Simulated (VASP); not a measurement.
# ZnO (zincite) with PBE: from relaxation to properties, part 4 of 6

How well does PBE reproduce what experiment finds for ZnO (zincite)? The cell is relaxed first, and properties follow on it. The start is a cell from a database of measured crystal structures.

VASP 6.6.1, plane waves and PAW; the level of theory is named at each step.

So far, gap on the k-mesh (eV): 0.717 in steps 2, 3 and 6. The relaxed cell has a = 3.289, c = 5.302 Å (conventional setting).

**7. Zone-centre phonons (PBE) (continued)**

Level of this step: PBE; plane waves and PAW (Zn, O) (VASP).

OUTCAR, selected parts (step 7):

```text
   NELECT =      36.0000    total number of electrons

  Total        0.0063674      0.0063674      0.0145341      0.0000000     -0.0000000      0.0000000
  in kB        0.2054531      0.2054531      0.4689649      0.0000000     -0.0000000      0.0000000
  external PRESSURE =       0.2932904 kB  Pullay stress =       0.0000000 kB

 POSITION                                       TOTAL-FORCE (eV/Angst)
 -----------------------------------------------------------------------------------
     -0.00000      1.89862      2.64934         0.000000     -0.000000      0.008707
      1.64425      0.94931      5.30028         0.000000      0.000000      0.008707
      1.64425      0.94931      2.01107        -0.000000      0.000000     -0.008707
     -0.00000      1.89862      4.66201         0.000000     -0.000000     -0.008707
 -----------------------------------------------------------------------------------
    total drift:                               -0.000001     -0.000001     -0.000689

 MACROSCOPIC STATIC DIELECTRIC TENSOR (including local field effects in DFT)
 ------------------------------------------------------
           7.212555    -0.000000     0.000000
           0.000000     7.212555    -0.000000
           0.000000     0.000000     6.889288
 ------------------------------------------------------

 PIEZOELECTRIC TENSOR (including local field effects)  for field in x, y, z        (C/m^2)
          XX          YY          ZZ          XY          YZ          ZX
  --------------------------------------------------------------------------------
  x    -0.00000     0.00000    -0.00000     0.00000     0.00000     0.42153
  y    -0.00000     0.00000     0.00000    -0.00000     0.42153     0.00000
  z     0.39877     0.39877    -0.80301     0.00000     0.00000     0.00000

 BORN EFFECTIVE CHARGES (including local field effects) (in |e|, cummulative output)
 ---------------------------------------------------------------------------------
 ion    1
    1     2.17774     0.00000     0.00000
    2     0.00000     2.17774     0.00000
    3     0.00000     0.00000     2.22596
 ion    2
    1     2.17774     0.00000     0.00000
    2     0.00000     2.17774     0.00000
    3     0.00000     0.00000     2.22596
 ion    3
    1    -2.17774     0.00000     0.00000
    2    -0.00000    -2.17774     0.00000
    3    -0.00000     0.00000    -2.22596
 ion    4
    1    -2.17774    -0.00000     0.00000
    2     0.00000    -2.17774    -0.00000
    3     0.00000     0.00000    -2.22596

 Eigenvectors and eigenvalues of the dynamical matrix
 ----------------------------------------------------

   1 f  =   15.266030 THz    95.919297 2PiTHz  509.219957 cm-1    63.135200 meV
             X         Y         Z           dx          dy          dz
     -0.000000  1.898620  2.649337     0.000000    0.000000   -0.080871
      1.644253  0.949310  5.300276    -0.000000   -0.000000    0.080871
      1.644253  0.949310  2.011066    -0.000000   -0.000000   -0.702467
     -0.000000  1.898620  4.662005     0.000000    0.000000    0.702467

   2 f  =   12.117713 THz    76.137838 2PiTHz  404.203406 cm-1    50.114813 meV
             X         Y         Z           dx          dy          dz
     -0.000000  1.898620  2.649337     0.262709    0.000001   -0.000000
      1.644253  0.949310  5.300276    -0.262709   -0.000001    0.000000
      1.644253  0.949310  2.011066    -0.656494   -0.000002    0.000000
     -0.000000  1.898620  4.662005     0.656494    0.000002   -0.000000

   3 f  =   12.117713 THz    76.137838 2PiTHz  404.203406 cm-1    50.114813 meV
             X         Y         Z           dx          dy          dz
     -0.000000  1.898620  2.649337     0.000001   -0.262709    0.000000
      1.644253  0.949310  5.300276    -0.000001    0.262709   -0.000000
      1.644253  0.949310  2.011066    -0.000002    0.656494    0.000000
     -0.000000  1.898620  4.662005     0.000002   -0.656494    0.000000

   4 f  =   11.202984 THz    70.390426 2PiTHz  373.691328 cm-1    46.331799 meV
[...]
1.644253  0.949310  5.300276     0.000000   -0.313982    0.000000
      1.644253  0.949310  2.011066    -0.000000    0.633573   -0.000000
     -0.000000  1.898620  4.662005    -0.000000    0.633573   -0.000000

   6 f  =   10.510988 THz    66.042484 2PiTHz  350.608811 cm-1    43.469933 meV
             X         Y         Z           dx          dy          dz
     -0.000000  1.898620  2.649337     0.000000    0.000000    0.314730
      1.644253  0.949310  5.300276     0.000000    0.000000    0.314730
      1.644253  0.949310  2.011066    -0.000000   -0.000000   -0.633202
     -0.000000  1.898620  4.662005    -0.000000   -0.000000   -0.633202

   7 f  =    7.380716 THz    46.374405 2PiTHz  246.194179 cm-1    30.524174 meV
             X         Y         Z           dx          dy          dz
     -0.000000  1.898620  2.649337     0.000000    0.000000   -0.702467
      1.644253  0.949310  5.300276     0.000000    0.000000    0.702467
      1.644253  0.949310  2.011066    -0.000000   -0.000000    0.080871
     -0.000000  1.898620  4.662005    -0.000000   -0.000000   -0.080871

   8 f  =    2.792762 THz    17.547440 2PiTHz   93.156505 cm-1    11.549929 meV
             X         Y         Z           dx          dy          dz
     -0.000000  1.898620  2.649337     0.656494    0.000073   -0.000000
      1.644253  0.949310  5.300276    -0.656494   -0.000073   -0.000000
      1.644253  0.949310  2.011066     0.262709    0.000029   -0.000000
     -0.000000  1.898620  4.662005    -0.262709   -0.000029   -0.000000

   9 f  =    2.792762 THz    17.547440 2PiTHz   93.156505 cm-1    11.549929 meV
             X         Y         Z           dx          dy          dz
     -0.000000  1.898620  2.649337     0.000073   -0.656494    0.000000
      1.644253  0.949310  5.300276    -0.000073    0.656494   -0.000000
      1.644253  0.949310  2.011066     0.000029   -0.262709   -0.000000
     -0.000000  1.898620  4.662005    -0.000029    0.262709    0.000000

  10 f/i=    0.008246 THz     0.051809 2PiTHz    0.275046 cm-1     0.034101 meV
             X         Y         Z           dx          dy          dz
     -0.000000  1.898620  2.649337    -0.011874   -0.633462   -0.000000
      1.644253  0.949310  5.300276    -0.011874   -0.633462   -0.000000
      1.644253  0.949310  2.011066    -0.005885   -0.313927   -0.000000
     -0.000000  1.898620  4.662005    -0.005885   -0.313927   -0.000000

  11 f/i=    0.008246 THz     0.051809 2PiTHz    0.275046 cm-1     0.034101 meV
             X         Y         Z           dx          dy          dz
     -0.000000  1.898620  2.649337     0.633462   -0.011874    0.000000
      1.644253  0.949310  5.300276     0.633462   -0.011874    0.000000
      1.644253  0.949310  2.011066     0.313927   -0.005885    0.000000
     -0.000000  1.898620  4.662005     0.313927   -0.005885    0.000000

  12 f/i=    0.020147 THz     0.126586 2PiTHz    0.672022 cm-1     0.083320 meV
             X         Y         Z           dx          dy          dz
     -0.000000  1.898620  2.649337    -0.000000   -0.000000    0.633202
      1.644253  0.949310  5.300276    -0.000000   -0.000000    0.633202
      1.644253  0.949310  2.011066    -0.000000   -0.000000    0.314730
     -0.000000  1.898620  4.662005    -0.000000   -0.000000    0.314730

 MACROSCOPIC STATIC DIELECTRIC TENSOR IONIC CONTRIBUTION
 ------------------------------------------------------
           5.230429     0.000000     0.000000
           0.000000     5.230429     0.000000
           0.000000     0.000000     6.196633
 ------------------------------------------------------

 ELASTIC MODULI CONTR FROM IONIC RELAXATION (kBar)
 Direction    XX          YY          ZZ          XY          YZ          ZX
 --------------------------------------------------------------------------------
 XX        -564.9424    236.7393    323.6312     -0.0000     -0.0000      0.0000
 YY         236.7393   -564.9424    323.6312      0.0000     -0.0000     -0.0000
 ZZ         323.6312    323.6312   -638.2461     -0.0000      0.0000      0.0000
 XY          -0.0000      0.0000     -0.0000   -400.8408      0.0000     -0.0000
 YZ          -0.0000      0.0000      0.0000      0.0000   -141.3867     -0.0000
 ZX           0.0000     -0.0000      0.0000     -0.0000     -0.0000   -135.5839
 --------------------------------------------------------------------------------

 PIEZOELECTRIC TENSOR IONIC CONTR  for field in x, y, z        (C/m^2)
          XX          YY          ZZ          XY          YZ          ZX
  --------------------------------------------------------------------------------
  x     0.00000    -0.00000     0.00000    -0.00000    -0.00000    -0.79240
  y     0.00000    -0.00000     0.00000     0.00000    -0.80918    -0.00000
  z    -0.94887    -0.94887     1.87130     0.00000    -0.00000    -0.00000

[... 9 parts as in an earlier step ...]

[... 2 further parts left out ...]
```

Energies printed during the response cycles are not total energies of the cell. With a direct gap this small, the dielectric response converges slowly with the mesh, so tensor and charges are uncertain; a mesh that holds the point of the least gap tends to give too large a tensor.

Numbers from this step:

```
bands                          : 24
irreducible k-points           : 30
pressure of the cell           : 0.02933 GPa
largest force of the cell      : 0.008707 eV/Å
Fermi energy                   : 1.127 eV
gap on the k-mesh              : 0.7169 eV
least direct gap on the k-mesh : 0.7169 eV
```

Electronic dielectric tensor with local fields:

```
7.21 0.00 0.00
0.00 7.21 0.00
0.00 0.00 6.89
```

Born effective charge (e), principal values of the symmetric part by kind of site:

```tsv
atom	atoms with these values	low	middle	high	mean
Zn1	2	2.18	2.18	2.23	2.19
O3	2	-2.23	-2.18	-2.18	-2.19
```

In full for O3:

```
-2.18  0.00  0.00
 0.00 -2.18  0.00
 0.00  0.00 -2.23
```

Transverse limit, no LO-TO splitting. Modes at Γ, with each element's share of the kinetic energy:

```tsv
mode	frequency (cm⁻¹)	symmetry	Zn %	O %
1	-0.7	acoustic	80	20
2	-0.3	acoustic	80	20
3	-0.3	acoustic	80	20
4	93.2	E2	86	14
5	93.2	E2	86	14
6	246.2	B	99	1
7	350.6	A1	20	80
8	373.7	E1	20	80
9	373.7	E1	20	80
10	404.2	E2	14	86
11	404.2	E2	14	86
12	509.2	B	1	99
```

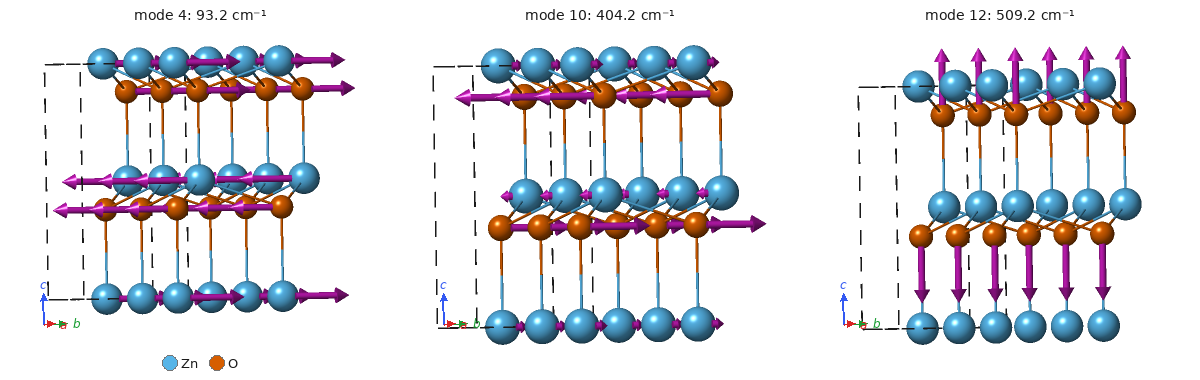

Displacement patterns of modes 4, 10 and 12 at Γ; arrows are exaggerated. 3×2×1 cells are drawn. Some periodic images of atoms are drawn too.

The three acoustic modes lie within 0.7 cm⁻¹ of zero, and all others are real. By the characters of their eigenvectors the optical modes sort into (cm⁻¹) Raman active: E2 93, A1 351, E1 374, E2 404; infrared active: A1 351, E1 374; silent: B 246, B 509. B labels carry no number here, since it depends on the setting of the axes.

**8. Independent-particle dielectric function (PBE)**

LOPTICS sums transitions from filled to empty bands. The mesh is finer than in the run before. NBANDS is raised for it.

Input file INCAR:

```
SYSTEM = ZnO
PREC = Accurate
ENCUT = 520
EDIFF = 1E-06
NELM = 100
ISMEAR = 0
SIGMA = 0.05
LREAL = .FALSE.
ALGO = Normal
GGA = PE
NBANDS = 50
LORBIT = 11
LWAVE = .FALSE.
LCHARG = .FALSE.
KPAR = 4
LOPTICS = .TRUE.
NEDOS = 1500
CSHIFT = 0.1
```

Input file POSCAR:

```
ZnO
1.0
    3.2885064752      0.0000000000      0.0000000000
   -1.6442532376      2.8479301480      0.0000000000
    0.0000000000      0.0000000000      5.3018776255
Zn O
2 2
Direct
    0.3333333333      0.6666666667      0.4996979181
    0.6666666667      0.3333333333      0.9996979181
    0.6666666667      0.3333333333      0.3793120819
    0.3333333333      0.6666666667      0.8793120819
```

Input file KPOINTS:

```
Automatic mesh
0
Gamma
12 12 6
0 0 0
```

The projector-augmented-wave data sets are Zn and O (PBE family, release 64).

Command:

```console
$ mpirun -np 4 vasp_std
```

The program printed:

```text
[... set-up lines as in an earlier step ...]
 entering main loop
       N       E                     dE             d eps       ncg     rms          rms(c)
DAV:   1     0.314031114474E+03    0.31403E+03   -0.14499E+04  8974   0.104E+03
DAV:   2     0.186450823917E+02   -0.29539E+03   -0.25339E+03  7624   0.276E+02
DAV:   3    -0.202357110263E+02   -0.38881E+02   -0.37736E+02  8706   0.890E+01
DAV:   4    -0.211056161502E+02   -0.86991E+00   -0.86831E+00  8570   0.139E+01
DAV:   5    -0.211077540428E+02   -0.21379E-02   -0.21378E-02  8638   0.691E-01    0.139E+01
DAV:   6    -0.178765291582E+02    0.32312E+01   -0.13766E+00 11308   0.327E+01    0.865E+00
DAV:   7    -0.178896083656E+02   -0.13079E-01   -0.11681E+00  8796   0.808E+00    0.476E+00
DAV:   8    -0.178620171050E+02    0.27591E-01   -0.15222E-01  8460   0.220E+00    0.115E+00
DAV:   9    -0.178581086519E+02    0.39085E-02   -0.87932E-03  8890   0.614E-01    0.197E-01
DAV:  10    -0.178582720165E+02   -0.16336E-03   -0.23488E-03  8354   0.199E-01    0.764E-02
DAV:  11    -0.178585857352E+02   -0.31372E-03   -0.19927E-04  8212   0.627E-02    0.493E-02
DAV:  12    -0.178585732973E+02    0.12438E-04   -0.10400E-05  8642   0.346E-02    0.110E-02
DAV:  13    -0.178585737019E+02   -0.40466E-06   -0.28502E-06  8310   0.797E-03
   1 F= -.17858574E+02 E0= -.17858574E+02  d E =-.126873E-11
 optical routines
 imaginary and real dielectric function
 recalculating local potential from charge density
 direction            1
 direction            2
 direction            3
```

The job ended after 74 s (4 MPI ranks of AMD EPYC 7R43, shared host; peak memory 1.4 GiB).

From OUTCAR (step 8):

```text
   k-points           NKPTS =     76   k-points in BZ     NKDIM =     76   number of bands    NBANDS=     50

   NELECT =      36.0000    total number of electrons

 E-fermi :   1.0454

 k-point     1 :       0.0000    0.0000    0.0000
  band No.  band energies     occupation
    ...
     14       0.0914      2.00000
     15       0.0914      2.00000
     16       0.7581      2.00000
     17       0.8347      2.00000
     18       0.8347      2.00000
     19       1.5517      0.00000
     20       5.8931      0.00000
     21       8.8889      0.00000
     22      13.5130      0.00000
     23      13.5131      0.00000
    ...

  Total       -0.0043251     -0.0043251      0.0055628      0.0000000      0.0000000     -0.0000000
  in kB       -0.1395553     -0.1395553      0.1794920      0.0000000      0.0000000     -0.0000000
  external PRESSURE =      -0.0332062 kB  Pullay stress =       0.0000000 kB

 POSITION                                       TOTAL-FORCE (eV/Angst)
 -----------------------------------------------------------------------------------
     -0.00000      1.89862      2.64934        -0.000000      0.000000      0.009051
      1.64425      0.94931      5.30028         0.000000     -0.000000      0.009051
      1.64425      0.94931      2.01107        -0.000000     -0.000000     -0.009051
     -0.00000      1.89862      4.66201         0.000000      0.000000     -0.009051
 -----------------------------------------------------------------------------------
    total drift:                               -0.000001     -0.000001     -0.000638

  FREE ENERGIE OF THE ION-ELECTRON SYSTEM (eV)
  ---------------------------------------------------
  free  energy   TOTEN  =       -17.8585737019 eV

  energy  without entropy=      -17.8585737019  energy(sigma->0) =      -17.85857370

 plasma frequency squared (from intraband transitions) (eV^2)
  --------------------------------------------------------------------------------------
       0.000       0.000       0.000
       0.000       0.000      -0.000
       0.000      -0.000       0.000

[... 9 parts as in an earlier step ...]

[... 7 further parts left out ...]
```

With so small a gap the low-energy part of the spectrum hangs on the few k-points near the gap and is not converged. These are independent-particle spectra without excitons or local fields, and fine structure depends on the mesh and on CSHIFT.

This step gave:

- SCF cycles: 13
- bands: 50
- irreducible k-points: 76
- Fermi energy: 1.045 eV
- pressure: -0.003321 GPa
- gap on the k-mesh: 0.7170 eV
- least direct gap on the k-mesh: 0.7170 eV

The imaginary dielectric function has structure finer than the step of the table below, so its rows give means over 1 eV, whole bins alone (the curve runs from 0 to 25.0 eV). Peaks (eV: height): xx 0.7: 2.55, 1.4: 2.55, 1.9: 2.51, 3.5: 2.12, 4.5: 1.96, 6.8: 3.23, 10.3: 5.22; zz 1.4: 3.42, 5.9: 2.88, 6.8: 4.42, 8.9: 3.07, 10.4: 4.31, 11.7: 4.96, 12.5: 4.81.

The imaginary dielectric function by photon energy; means over each step:

```tsv
photon energy (eV)	xx	zz
1	1.45	1.51
2	1.54	1.66
3	1.51	1.67
4	1.45	1.60
5	1.65	1.65
6	2.39	2.35
7	2.57	2.98
8	2.18	2.44
9	2.86	2.75
10	4.61	3.14
11	3.72	3.47
12	3.56	4.38
13	3.19	3.83
14	2.65	2.48
15	1.47	1.30
16	1.13	1.20
17	0.931	0.908
18	0.844	0.919
19	0.544	0.529
20	0.481	0.456
21	0.481	0.446
22	0.483	0.386
23	0.411	0.355
24	0.374	0.386
```

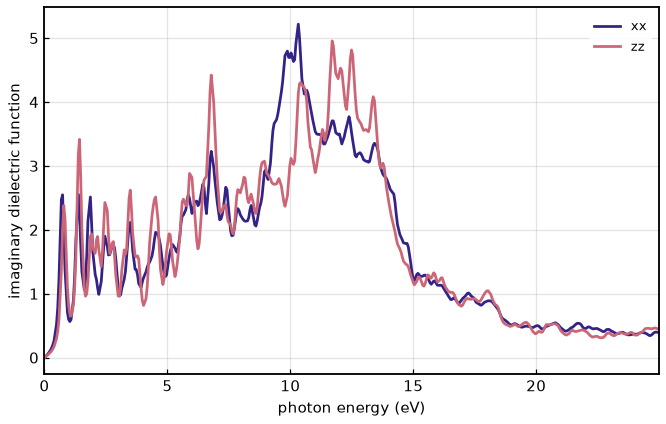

Imaginary dielectric function, plotted against photon energy.

Table of real dielectric function by photon energy:

```tsv
photon energy (eV)	xx	zz
0.0	5.67	5.65
2.5	4.15	4.11
5.0	4.02	4.01
7.5	2.62	2.62
10.0	2.58	3.16
12.5	0.0767	0.341
15.0	-0.780	-0.670
17.5	-0.0879	0.00265
20.0	0.320	0.266
22.5	0.463	0.503
```

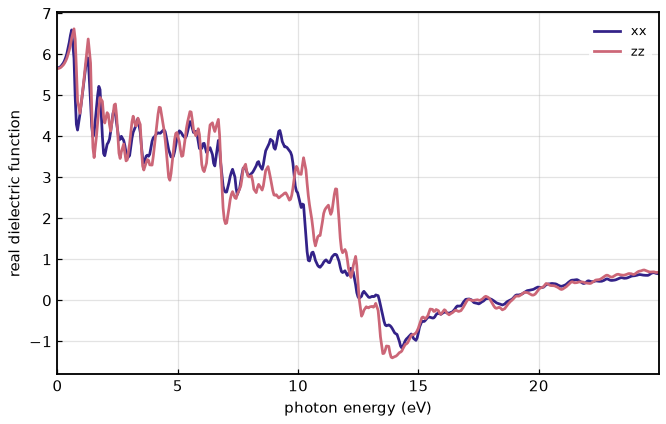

Real dielectric function, plotted against photon energy.

The mean of ε2 over directions passes 5 % of its top at 0.49 eV, against a least direct gap of 0.72 eV on this mesh; what lies under the gap is the tail of the broadening by CSHIFT.

**9. Core levels (PBE)**

Core levels shift with the potential at each site, so they tell like atoms on unlike sites apart.

INCAR, as its differences from that of step 8:

```diff
@@ -10,3 +10,3 @@
 GGA = PE
-NBANDS = 50
+NBANDS = 24
 LORBIT = 11
@@ -15,4 +15,2 @@
 KPAR = 4
-LOPTICS = .TRUE.
-NEDOS = 1500
-CSHIFT = 0.1
+ICORELEVEL = 1
```

POSCAR is that of step 8.

Input file KPOINTS:

```
Automatic mesh
0
Gamma
8 8 4
0 0 0
```

Command:

```console
$ mpirun -np 4 vasp_std
```

The program printed:

```text
[... set-up lines as in an earlier step ...]
 entering main loop
       N       E                     dE             d eps       ncg     rms          rms(c)
[... 15 cycles as in an earlier step ...]
   1 F= -.17857900E+02 E0= -.17857900E+02  d E =-.396645E-18
```

Elapsed: 19 s, on 4 MPI ranks; peak memory 0.57 GiB; 71 s of CPU time.

Parts of OUTCAR (step 9):

```text
   NELECT =      36.0000    total number of electrons

 the core state eigenenergies are
   1-  1s  -9517.4553  2s  -1150.9675  2p   -996.6119  3s   -122.5124  3p    -76.7061

   2-  1s  -9517.4553  2s  -1150.9675  2p   -996.6119  3s   -122.5124  3p    -76.7061

   3-  1s   -503.9937
   4-  1s   -503.9937

 E-fermi :   1.1267

[... 20 parts as in an earlier step ...]

[... 1 further part left out ...]
```

These are scalar-relativistic Kohn-Sham levels of the ground state, with no core hole, so they are not binding energies.

This step gave:

- SCF cycles: 15
- bands: 24
- irreducible k-points: 30
- Fermi energy: 1.127 eV
- pressure: 0.03717 GPa
- gap on the k-mesh: 0.7169 eV
- least direct gap on the k-mesh: 0.7169 eV

Kohn-Sham core levels. Core levels, by row:

```tsv
atom	shell	level below the valence-band top (eV)
Zn1	1s	9518
Zn1	2s	1152
Zn1	2p	997.4
Zn1	3s	123.3
Zn1	3p	77.54
Zn2	1s	9518
Zn2	2s	1152
Zn2	2p	997.4
Zn2	3s	123.3
Zn2	3p	77.54
O3	1s	504.8
O4	1s	504.8
```

Atoms of one element give levels within 0.1 eV of each other.

**Going back: too coarse a k mesh for the dielectric tensor**

The dielectric tensor of the phonon run of ZnO at PBE comes from a 8×8×4 mesh. It converges far more slowly with the k mesh than the energy does, because the transitions with the least energy weigh most and often lie in a small part of the zone. VASP doesn't warn of that, so only denser meshes can show it.

The rerun has a denser mesh (without the modes, to save time). Changes to INCAR:

```diff
-KPAR = 4
-IBRION = 8
```

KPOINTS:

```
Automatic mesh
0
Gamma
32 32 16
0 0 0
```

Before and after:

| run | k mesh | ε∞ xx | ε∞ zz | Born charge xx of the first Zn (e) | Born charge xx of the first O (e) | wall time |
| --- | --- | --- | --- | --- | --- | --- |
| first run | 8×8×4 | 7.213 | 6.889 | 2.178 | -2.178 | 7.7 min |
| the same again | 8×8×4 | 7.213 | 6.889 | 2.178 | -2.178 | 62 s (on 32 ranks) |
| test | 12×12×6 | 5.633 | 5.628 | 2.132 | -2.132 | 48 s (on 32 ranks) |
| test | 16×16×8 | 5.331 | 5.377 | 2.124 | -2.124 | 93 s (on 32 ranks) |
| test | 24×24×12 | 5.231 | 5.284 | 2.122 | -2.122 | 4.6 min (on 32 ranks) |
| rerun | 32×32×16 | 5.221 | 5.273 | 2.122 | -2.122 | 28 min |

The last two rows agree within 0.012 in ε∞ and 0.001 e, so these results are converged in this setting to about that. The first run was on 4 MPI ranks of AMD EPYC 7R43 (Zen 3), shared host. The new runs used another build of VASP 6.6.1, and the rerun was on 8 MPI ranks of AMD EPYC (Zen 4) in a virtual machine, shared host.

ε∞ xx goes from 7.213 to 5.221 (-27.6 %), ε∞ zz goes from 6.889 to 5.273 (-23.5 %) and the Born charge xx of the first Zn goes from 2.178 to 2.122 e (-2.6 %). These values supersede the first ones. Other numbers and conclusions above still rest on the first settings, and may be off too.

(Part 4 of 6 ends here.)

[Lines on the potential files, build, host, timing and source positions are cut from VASP's logs without a mark.]

[Logs are printed without paths, hosts, clocks, repeated set-up lines and the standing remarks that a program may print on its own settings, such as how far it seeks lower states.]

[Hosts, paths, dates, database ids (printed as entryN), source tags and the programs' standing remarks are cut or masked in the printed files.]

[A measured line is paired with the nearest computed mode of its activity, which favours agreement.]

[In band tables of VASP the shares of atoms and orbitals are scaled to a sum of 1 inside the atoms' spheres.]
